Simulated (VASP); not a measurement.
**GeSi₃: geometry relaxation (part 1 of 4)**

- system: GeSi₃ (P1, 8 atoms in the cell)
- method: Kohn-Sham DFT of a periodic cell, PBE, VASP PAW PBE potentials, recommended, no spin polarisation (VASP 6.6.1)

The structure was built on a prototype by a generator; it need not be a known phase.

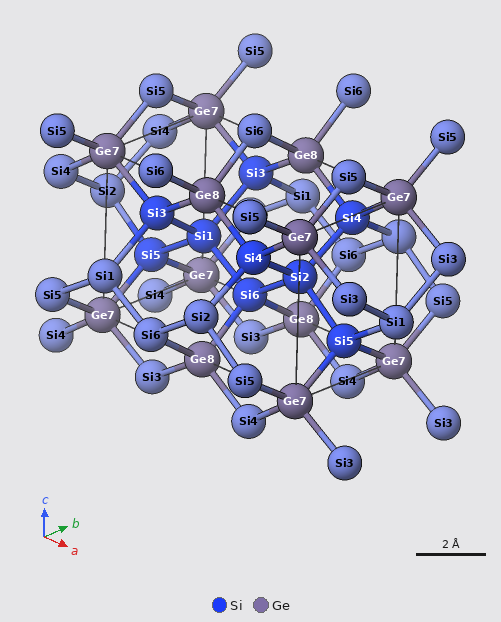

Fig. 1: The structure as given in the input (ball-and-stick view of the cell of the calculation, seen at an oblique angle; neighbours outside the cell are drawn fainter; atoms are numbered from 1 in the order of the input). An atom can appear more than once, as a periodic image. Near neighbours in the periodic cell (some may lie outside the picture): Si has 4 Si at 2.31 to 2.47 Å; Si has 2 Ge at 2.34 to 2.59 Å and 2 Si at 2.31 to 2.47 Å; Ge has 4 Si at 2.34 to 2.59 Å.

## INCAR
```
PREC = Normal
ENCUT = 520
EDIFF = 1E-5
ISMEAR = 0
SIGMA = 0.15
LREAL = Auto
LASPH = True
NELM = 80
ALGO = Fast
ISIF = 3
LWAVE = False
LCHARG = False
GGA = PE
IBRION = 2
NSW = 110
EDIFFG = -0.03
ISYM = 0
KPAR = 2
```

## KPOINTS
```
Automatic mesh
0
Gamma
  3 6 4
```

## POSCAR
```
Si3Ge
1.0
    7.9092672100      0.1030504700      0.1434897600
    0.0515252300      3.9884023400     -0.0408778500
    0.1013994100     -0.0577740200      5.4223013000
Si Ge
6 2
Direct
    0.2476351600      0.5135888200      0.4847109700
    0.7479862200      0.5110986600      0.5002321500
    0.2530996900      0.0170187200      0.7490844900
    0.7564005800      0.0126263400      0.7428418300
    0.9940902400      0.4886412700      0.2438081600
    0.5052935100      0.4878028500      0.2684684100
    0.0011240400      0.9921792800      0.0008922600
    0.5097106200      0.0105677200      0.9931143000
```

Hardware: 2 threads of Intel Xeon @ 2.90GHz (Ice Lake), 64 GiB of memory available, shared host.

Launch command:
```bash
cat potpaw_PBE.64/Si/POTCAR potpaw_PBE.64/Ge_d/POTCAR > POTCAR
mpirun -np 2 vasp_std > vasp.out
```

## OSZICAR
```
N       E                     dE             d eps       ncg     rms          rms(c)
DAV:   1     0.394686145732E+03    0.39469E+03   -0.23488E+04  2854   0.268E+03
DAV:   2     0.252243194659E+02   -0.36946E+03   -0.35936E+03  2395   0.712E+02
DAV:   3    -0.385612624051E+02   -0.63786E+02   -0.62545E+02  2847   0.165E+02
DAV:   4    -0.415652961521E+02   -0.30040E+01   -0.29940E+01  2864   0.428E+01
DAV:   5    -0.416483775329E+02   -0.83081E-01   -0.83050E-01  3036   0.728E+00    0.857E+00
RMM:   6    -0.412494517725E+02    0.39893E+00   -0.24319E-01  2776   0.257E+00    0.518E+00
RMM:   7    -0.410691504427E+02    0.18030E+00   -0.61026E-01  2853   0.359E+00    0.332E-01
RMM:   8    -0.410743780843E+02   -0.52276E-02   -0.69053E-02  2793   0.168E+00    0.177E-01
RMM:   9    -0.410763991906E+02   -0.20211E-02   -0.24121E-02  3137   0.942E-01    0.196E-01
RMM:  10    -0.410768808150E+02   -0.48162E-03   -0.48095E-03  3648   0.411E-01    0.294E-01
RMM:  11    -0.410769892017E+02   -0.10839E-03   -0.11541E-03  2787   0.164E-01    0.207E-01
RMM:  12    -0.410770110493E+02   -0.21848E-04   -0.49249E-04  2423   0.102E-01    0.157E-01
RMM:  13    -0.410770190903E+02   -0.80410E-05   -0.75256E-05  2370   0.473E-02
   1 F= -.41077019E+02 E0= -.41075503E+02  d E =-.410770E+02
       N       E                     dE             d eps       ncg     rms          rms(c)
DAV:   1    -0.418404010094E+02   -0.76339E+00   -0.41617E+01  2777   0.399E+01    0.483E+00
RMM:   2    -0.415401784747E+02    0.30022E+00   -0.20506E+00  2971   0.123E+01    0.287E+00
RMM:   3    -0.413128665566E+02    0.22731E+00   -0.78549E-01  2967   0.600E+00    0.422E-01
RMM:   4    -0.413236996518E+02   -0.10833E-01   -0.14496E-01  3039   0.327E+00    0.366E-01
RMM:   5    -0.413276174236E+02   -0.39178E-02   -0.45388E-02  3389   0.147E+00    0.207E-01
RMM:   6    -0.413282126479E+02   -0.59522E-03   -0.58928E-03  3265   0.524E-01    0.617E-02
RMM:   7    -0.413281849197E+02    0.27728E-04   -0.15059E-03  3004   0.328E-01    0.527E-02
RMM:   8    -0.413282023272E+02   -0.17407E-04   -0.39761E-04  3181   0.137E-01    0.698E-03
RMM:   9    -0.413282099110E+02   -0.75838E-05   -0.10013E-04  2676   0.617E-02    0.109E-02
RMM:  10    -0.413282104356E+02   -0.52460E-06   -0.10030E-05  1444   0.232E-02
   2 F= -.41328210E+02 E0= -.41327443E+02  d E =-.251191E+00
       N       E                     dE             d eps       ncg     rms          rms(c)
DAV:   1    -0.413670389006E+02   -0.38829E-01   -0.17363E+00  2699   0.858E+00    0.980E-01
RMM:   2    -0.413543447420E+02    0.12694E-01   -0.82895E-02  2971   0.264E+00    0.577E-01
RMM:   3    -0.413450695372E+02    0.92752E-02   -0.29598E-02  2996   0.121E+00    0.787E-02
RMM:   4    -0.413455892019E+02   -0.51966E-03   -0.61127E-03  3243   0.580E-01    0.644E-02
RMM:   5    -0.413456583713E+02   -0.69169E-04   -0.99738E-04  3502   0.208E-01    0.363E-02
RMM:   6    -0.413456643414E+02   -0.59701E-05   -0.12519E-04  2774   0.783E-02    0.807E-03
RMM:   7    -0.413456643043E+02    0.37102E-07   -0.44935E-05  2334   0.522E-02
   3 F= -.41345664E+02 E0= -.41344969E+02  d E =-.268645E+00
       N       E                     dE             d eps       ncg     rms          rms(c)
DAV:   1    -0.414341523326E+02   -0.88488E-01   -0.65400E+00  2869   0.161E+01    0.141E+00
RMM:   2    -0.414212169452E+02    0.12935E-01   -0.18978E-01  2963   0.370E+00    0.840E-01
RMM:   3    -0.414098143718E+02    0.11403E-01   -0.64051E-02  2997   0.193E+00    0.127E-01
RMM:   4    -0.414114942609E+02   -0.16799E-02   -0.18975E-02  3468   0.103E+00    0.989E-02
RMM:   5    -0.414115897573E+02   -0.95496E-04   -0.18594E-03  3456   0.302E-01    0.455E-02
RMM:   6    -0.414116116908E+02   -0.21934E-04   -0.31310E-04  3169   0.108E-01    0.138E-02
RMM:   7    -0.414116140083E+02   -0.23175E-05   -0.58031E-05  2223   0.544E-02
   4 F= -.41411614E+02 E0= -.41411266E+02  d E =-.659497E-01
       N       E                     dE             d eps       ncg     rms          rms(c)
DAV:   1    -0.414126881807E+02   -0.10765E-02   -0.80891E-02  2939   0.180E+00    0.157E-01
RMM:   2    -0.414125279891E+02    0.16019E-03   -0.24285E-03  2961   0.434E-01    0.931E-02
RMM:   3    -0.414123898250E+02    0.13816E-03   -0.82018E-04  3065   0.215E-01    0.141E-02
RMM:   4    -0.414124088137E+02   -0.18989E-04   -0.20890E-04  3277   0.103E-01    0.106E-02
RMM:   5    -0.414124101699E+02   -0.13562E-05   -0.24364E-05  1596   0.348E-02
   5 F= -.41412410E+02 E0= -.41412056E+02  d E =-.667459E-01
       N       E                     dE             d eps       ncg     rms          rms(c)
DAV:   1    -0.414307497213E+02   -0.18341E-01   -0.14270E+00  3218   0.833E+00    0.616E-01
RMM:   2    -0.414270853890E+02    0.36643E-02   -0.39271E-02  2966   0.179E+00    0.344E-01
RMM:   3    -0.414247176348E+02    0.23678E-02   -0.12578E-02  2972   0.954E-01    0.621E-02
RMM:   4    -0.414250338972E+02   -0.31626E-03   -0.43768E-03  3416   0.508E-01    0.492E-02
RMM:   5    -0.414250656996E+02   -0.31802E-04   -0.44230E-04  3480   0.150E-01    0.361E-02
RMM:   6    -0.414250652221E+02    0.47750E-06   -0.77941E-05  2835   0.752E-02
   6 F= -.41425065E+02 E0= -.41424721E+02  d E =-.126551E-01
       N       E                     dE             d eps       ncg     rms          rms(c)
DAV:   1    -0.414275214006E+02   -0.24557E-02   -0.34153E-01  3160   0.399E+00    0.298E-01
RMM:   2    -0.414266379478E+02    0.88345E-03   -0.92043E-03  2967   0.852E-01    0.167E-01
RMM:   3    -0.414260772441E+02    0.56070E-03   -0.30301E-03  2972   0.462E-01    0.302E-02
RMM:   4    -0.414261542968E+02   -0.77053E-04   -0.10715E-03  3450   0.252E-01    0.238E-02
RMM:   5    -0.414261603055E+02   -0.60087E-05   -0.97893E-05  2830   0.722E-02
   7 F= -.41426160E+02 E0= -.41425810E+02  d E =-.137501E-01
       N       E                     dE             d eps       ncg     rms          rms(c)
DAV:   1    -0.414345500716E+02   -0.83958E-02   -0.69472E-01  2959   0.576E+00    0.488E-01
RMM:   2    -0.414318624649E+02    0.26876E-02   -0.22397E-02  2958   0.133E+00    0.265E-01
RMM:   3    -0.414302918945E+02    0.15706E-02   -0.67685E-03  2971   0.678E-01    0.507E-02
RMM:   4    -0.414304455163E+02   -0.15362E-03   -0.22440E-03  3388   0.374E-01    0.403E-02
RMM:   5    -0.414304673225E+02   -0.21806E-04   -0.24765E-04  3202   0.112E-01    0.329E-02
RMM:   6    -0.414304742472E+02   -0.69247E-05   -0.60219E-05  2679   0.655E-02
   8 F= -.41430474E+02 E0= -.41430117E+02  d E =-.431394E-02
       N       E                     dE             d eps       ncg     rms          rms(c)
DAV:   1    -0.414304462982E+02    0.21024E-04   -0.79243E-03  3089   0.612E-01    0.514E-02
RMM:   2    -0.414304120945E+02    0.34204E-04   -0.24893E-04  2941   0.142E-01    0.279E-02
RMM:   3    -0.414303945510E+02    0.17543E-04   -0.81745E-05  2975   0.752E-02    0.571E-03
RMM:   4    -0.414303965556E+02   -0.20045E-05   -0.23182E-05  1439   0.408E-02
   9 F= -.41430397E+02 E0= -.41430037E+02  d E =-.423625E-02
       N       E                     dE             d eps       ncg     rms          rms(c)
DAV:   1    -0.414304850668E+02   -0.90516E-04   -0.36699E-03  3131   0.432E-01    0.371E-02
RMM:   2    -0.414304698540E+02    0.15213E-04   -0.12792E-04  2899   0.103E-01    0.197E-02
RMM:   3    -0.414304604968E+02    0.93572E-05   -0.37949E-05  2296   0.521E-02
  10 F= -.41430460E+02 E0= -.41430103E+02  d E =-.430019E-02
       N       E                     dE             d eps       ncg     rms          rms(c)
DAV:   1    -0.414351888600E+02   -0.47190E-02   -0.42072E-01  3368   0.462E+00    0.342E-01
RMM:   2    -0.414334911961E+02    0.16977E-02   -0.87954E-03  2973   0.872E-01    0.184E-01
RMM:   3    -0.414328042335E+02    0.68696E-03   -0.32730E-03  2983   0.498E-01    0.342E-02
RMM:   4    -0.414328641103E+02   -0.59877E-04   -0.10558E-03  3289   0.273E-01    0.308E-02
RMM:   5    -0.414328804391E+02   -0.16329E-04   -0.17249E-04  2849   0.980E-02    0.268E-02
RMM:   6    -0.414328882305E+02   -0.77914E-05   -0.37614E-05  2089   0.436E-02
  11 F= -.41432888E+02 E0= -.41432531E+02  d E =-.242773E-02
       N       E                     dE             d eps       ncg     rms          rms(c)
DAV:   1    -0.414332814056E+02   -0.40097E-03   -0.49153E-02  3257   0.159E+00    0.116E-01
RMM:   2    -0.414330890563E+02    0.19235E-03   -0.11291E-03  2964   0.312E-01    0.622E-02
RMM:   3    -0.414330103977E+02    0.78659E-04   -0.39343E-04  2978   0.172E-01    0.114E-02
RMM:   4    -0.414330203348E+02   -0.99371E-05   -0.14187E-04  2888   0.953E-02    0.941E-03
RMM:   5    -0.414330216900E+02   -0.13552E-05   -0.14539E-05  1450   0.313E-02
  12 F= -.41433022E+02 E0= -.41432665E+02  d E =-.256119E-02
       N       E                     dE             d eps       ncg     rms          rms(c)
DAV:   1    -0.414387428465E+02   -0.57225E-02   -0.33709E-01  3688   0.479E+00    0.390E-01
RMM:   2    -0.414357924165E+02    0.29504E-02   -0.62037E-03  2980   0.809E-01    0.208E-01
RMM:   3    -0.414348042230E+02    0.98819E-03   -0.36008E-03  2998   0.558E-01    0.389E-02
RMM:   4    -0.414347816149E+02    0.22608E-04   -0.65166E-04  3032   0.246E-01    0.339E-02
RMM:   5    -0.414347951506E+02   -0.13536E-04   -0.24096E-04  2891   0.119E-01    0.197E-02
RMM:   6    -0.414347969307E+02   -0.17801E-05   -0.35288E-05  1834   0.409E-02
  13 F= -.41434797E+02 E0= -.41434464E+02  d E =-.177524E-02
       N       E                     dE             d eps       ncg     rms          rms(c)
DAV:   1    -0.414349437001E+02   -0.14855E-03   -0.49893E-03  3765   0.589E-01    0.471E-02
RMM:   2    -0.414349012852E+02    0.42415E-04   -0.10304E-04  2856   0.982E-02    0.251E-02
RMM:   3    -0.414348857274E+02    0.15558E-04   -0.55259E-05  2385   0.700E-02    0.466E-03
RMM:   4    -0.414348845427E+02    0.11846E-05   -0.13898E-05  1481   0.395E-02
  14 F= -.41434885E+02 E0= -.41434554E+02  d E =-.186285E-02
       N       E                     dE             d eps       ncg     rms          rms(c)
DAV:   1    -0.414352078983E+02   -0.32217E-03   -0.19404E-02  3702   0.115E+00    0.926E-02
RMM:   2    -0.414350407619E+02    0.16714E-03   -0.36459E-04  2945   0.190E-01    0.494E-02
RMM:   3    -0.414349821439E+02    0.58618E-04   -0.20621E-04  2984   0.133E-01    0.957E-03
RMM:   4    -0.414349802012E+02    0.19427E-05   -0.41329E-05  1914   0.596E-02
  15 F= -.41434980E+02 E0= -.41434655E+02  d E =-.195851E-02
       N       E                     dE             d eps       ncg     rms          rms(c)
DAV:   1    -0.414362730754E+02   -0.12909E-02   -0.25018E-01  3016   0.305E+00    0.975E-02
RMM:   2    -0.414364342549E+02   -0.16118E-03   -0.29385E-03  2976   0.479E-01    0.533E-02
RMM:   3    -0.414364665479E+02   -0.32293E-04   -0.10522E-03  3191   0.245E-01    0.147E-02
RMM:   4    -0.414364834244E+02   -0.16876E-04   -0.18089E-04  3052   0.957E-02    0.107E-02
RMM:   5    -0.414364848047E+02   -0.13803E-05   -0.18529E-05  1438   0.335E-02
  16 F= -.41436485E+02 E0= -.41436156E+02  d E =-.150460E-02
       N       E                     dE             d eps       ncg     rms          rms(c)
DAV:   1    -0.414368551702E+02   -0.37175E-03   -0.77558E-02  3185   0.170E+00    0.535E-02
RMM:   2    -0.414369057781E+02   -0.50608E-04   -0.91196E-04  2966   0.268E-01    0.294E-02
RMM:   3    -0.414369154484E+02   -0.96704E-05   -0.32139E-04  3083   0.138E-01    0.825E-03
RMM:   4    -0.414369214724E+02   -0.60239E-05   -0.63162E-05  1925   0.579E-02
  17 F= -.41436921E+02 E0= -.41436590E+02  d E =-.194127E-02
       N       E                     dE             d eps       ncg     rms          rms(c)
DAV:   1    -0.414365931646E+02    0.32228E-03   -0.30966E-01  3024   0.343E+00    0.109E-01
RMM:   2    -0.414367941217E+02   -0.20096E-03   -0.36724E-03  2973   0.539E-01    0.594E-02
RMM:   3    -0.414368341696E+02   -0.40048E-04   -0.13144E-03  3193   0.276E-01    0.168E-02
RMM:   4    -0.414368548606E+02   -0.20691E-04   -0.22263E-04  3106   0.107E-01    0.120E-02
RMM:   5    -0.414368566623E+02   -0.18017E-05   -0.23805E-05  1518   0.378E-02
  18 F= -.41436857E+02 E0= -.41436519E+02  d E =-.187646E-02
       N       E                     dE             d eps       ncg     rms          rms(c)
DAV:   1    -0.414369238913E+02   -0.69031E-04   -0.13290E-01  2968   0.228E+00    0.717E-02
RMM:   2    -0.414370103556E+02   -0.86464E-04   -0.15782E-03  2971   0.360E-01    0.391E-02
RMM:   3    -0.414370266639E+02   -0.16308E-04   -0.56001E-04  3164   0.180E-01    0.107E-02
RMM:   4    -0.414370357476E+02   -0.90837E-05   -0.98072E-05  2442   0.721E-02
  19 F= -.41437036E+02 E0= -.41436703E+02  d E =-.205555E-02
       N       E                     dE             d eps       ncg     rms          rms(c)
DAV:   1    -0.414369747032E+02    0.51961E-04   -0.32976E-02  3080   0.112E+00    0.351E-02
RMM:   2    -0.414369968562E+02   -0.22153E-04   -0.38729E-04  2958   0.178E-01    0.190E-02
RMM:   3    -0.414370004944E+02   -0.36382E-05   -0.13107E-04  2911   0.909E-02    0.488E-03
RMM:   4    -0.414370029107E+02   -0.24163E-05   -0.25836E-05  1541   0.397E-02
  20 F= -.41437003E+02 E0= -.41436668E+02  d E =-.202271E-02
       N       E                     dE             d eps       ncg     rms          rms(c)
DAV:   1    -0.414370275392E+02   -0.27045E-04   -0.10580E-02  3045   0.645E-01    0.199E-02
RMM:   2    -0.414370352278E+02   -0.76885E-05   -0.13191E-04  2851   0.102E-01    0.109E-02
RMM:   3    -0.414370354925E+02   -0.26471E-06   -0.40805E-05  1862   0.536E-02
  21 F= -.41437035E+02 E0= -.41436701E+02  d E =-.205529E-02
       N       E                     dE             d eps       ncg     rms          rms(c)
DAV:   1    -0.414378494091E+02   -0.81418E-03   -0.23331E-01  3030   0.311E+00    0.168E-01
RMM:   2    -0.414376868005E+02    0.16261E-03   -0.38920E-03  2968   0.543E-01    0.949E-02
RMM:   3    -0.414375412384E+02    0.14556E-03   -0.13377E-03  2989   0.310E-01    0.170E-02
RMM:   4    -0.414375822501E+02   -0.41012E-04   -0.50521E-04  3403   0.177E-01    0.163E-02
RMM:   5    -0.414375863137E+02   -0.40636E-05   -0.39967E-05  1722   0.489E-02
  22 F= -.41437586E+02 E0= -.41437246E+02  d E =-.550821E-03
       N       E                     dE             d eps       ncg     rms          rms(c)
DAV:   1    -0.414375832917E+02   -0.10415E-05   -0.14394E-03  3079   0.247E-01    0.106E-02
RMM:   2    -0.414375840523E+02   -0.76065E-06   -0.27612E-05  1745   0.493E-02
  23 F= -.41437584E+02 E0= -.41437245E+02  d E =-.548560E-03
       N       E                     dE             d eps       ncg     rms          rms(c)
DAV:   1    -0.414375864821E+02   -0.31905E-05   -0.38753E-04  3092   0.137E-01    0.709E-03
RMM:   2    -0.414375862984E+02    0.18369E-06   -0.92241E-06  1259   0.302E-02
  24 F= -.41437586E+02 E0= -.41437247E+02  d E =-.550806E-03
       N       E                     dE             d eps       ncg     rms          rms(c)
DAV:   1    -0.414378524266E+02   -0.26594E-03   -0.24504E-02  2938   0.987E-01    0.756E-02
RMM:   2    -0.414378083662E+02    0.44060E-04   -0.57296E-04  2960   0.209E-01    0.448E-02
RMM:   3    -0.414377737367E+02    0.34629E-04   -0.21439E-04  3069   0.110E-01    0.654E-03
RMM:   4    -0.414377775155E+02   -0.37788E-05   -0.46323E-05  2008   0.510E-02
  25 F= -.41437778E+02 E0= -.41437439E+02  d E =-.191217E-03
```

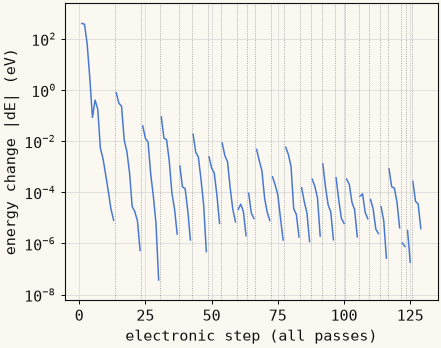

Fig. 2: Convergence of the self-consistent field: energy change |dE| against the electronic step. Each stretch between dotted lines is the SCF of one geometry step of a relaxation. The 25 ionic steps take 2 to 13 electronic steps each. The density is held fixed in the first few steps, and dE rises again when its update begins.

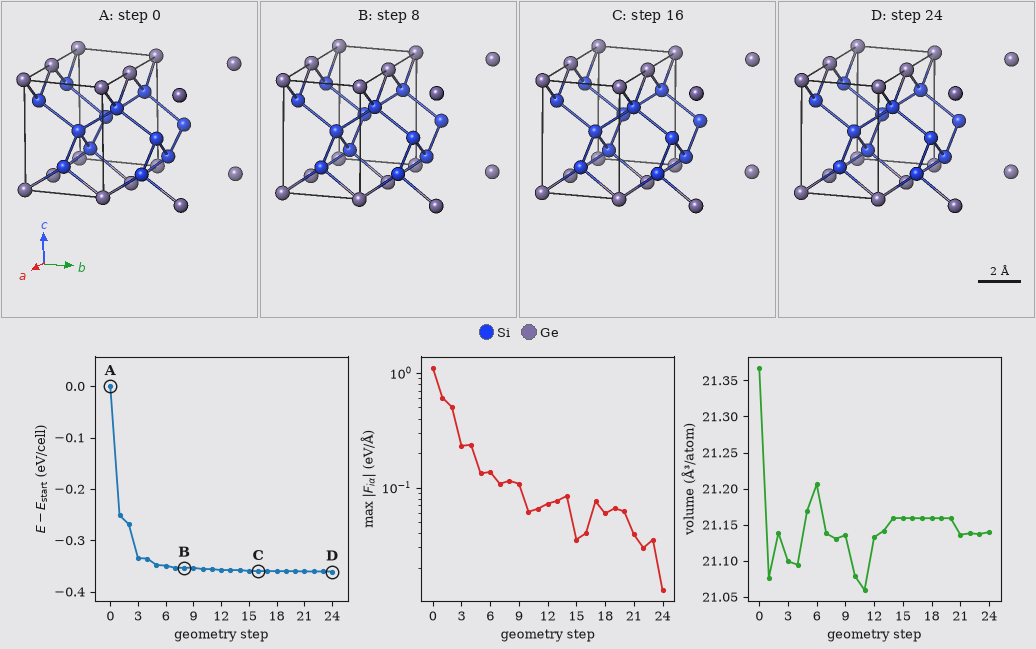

Fig. 3: Frames of the relaxation (ball-and-stick view of the cell of the calculation, repeated 1 × 2 × 1, seen slightly off an axis) above the curves, on which the letters mark them (steps are counted from 0).

Timing: the PBE cell relaxation behind this (8 atoms in its input) took 11 min (wall time) on 2 MPI ranks of Intel Xeon Platinum 8375C (Ice Lake). The machine was shared, so the time is rough.

Checking the settings:

The output of the VASP run above holds a warning:

```
You have a (more or less) 'small supercell' and for smaller cells
it is recommended to use the reciprocal-space projection scheme!
The real-space optimization is not efficient for small cells and it
is also less accurate ...
Therefore, set LREAL=.FALSE. in the INCAR file.
```

LREAL = Auto evaluates the projectors on a real-space grid. That approximation is meant to save time in large cells, and LREAL = .FALSE. avoids its error.

So the calculation was run again with this line in the INCAR, and nothing else changed:

```
LREAL = .FALSE.
```

The warning no longer appears.

|  | first run | second run |
| --- | --- | --- |
| energy per atom, σ → 0 (eV) | -5.1797 | -5.1793 |

Here the values hardly move, which could only be known by checking.

Both runs used VASP 6.6.1, the later one in a build with local bug fixes. The second took 7.2 min on one core of an Intel Xeon 6975P-C, on a shared host.
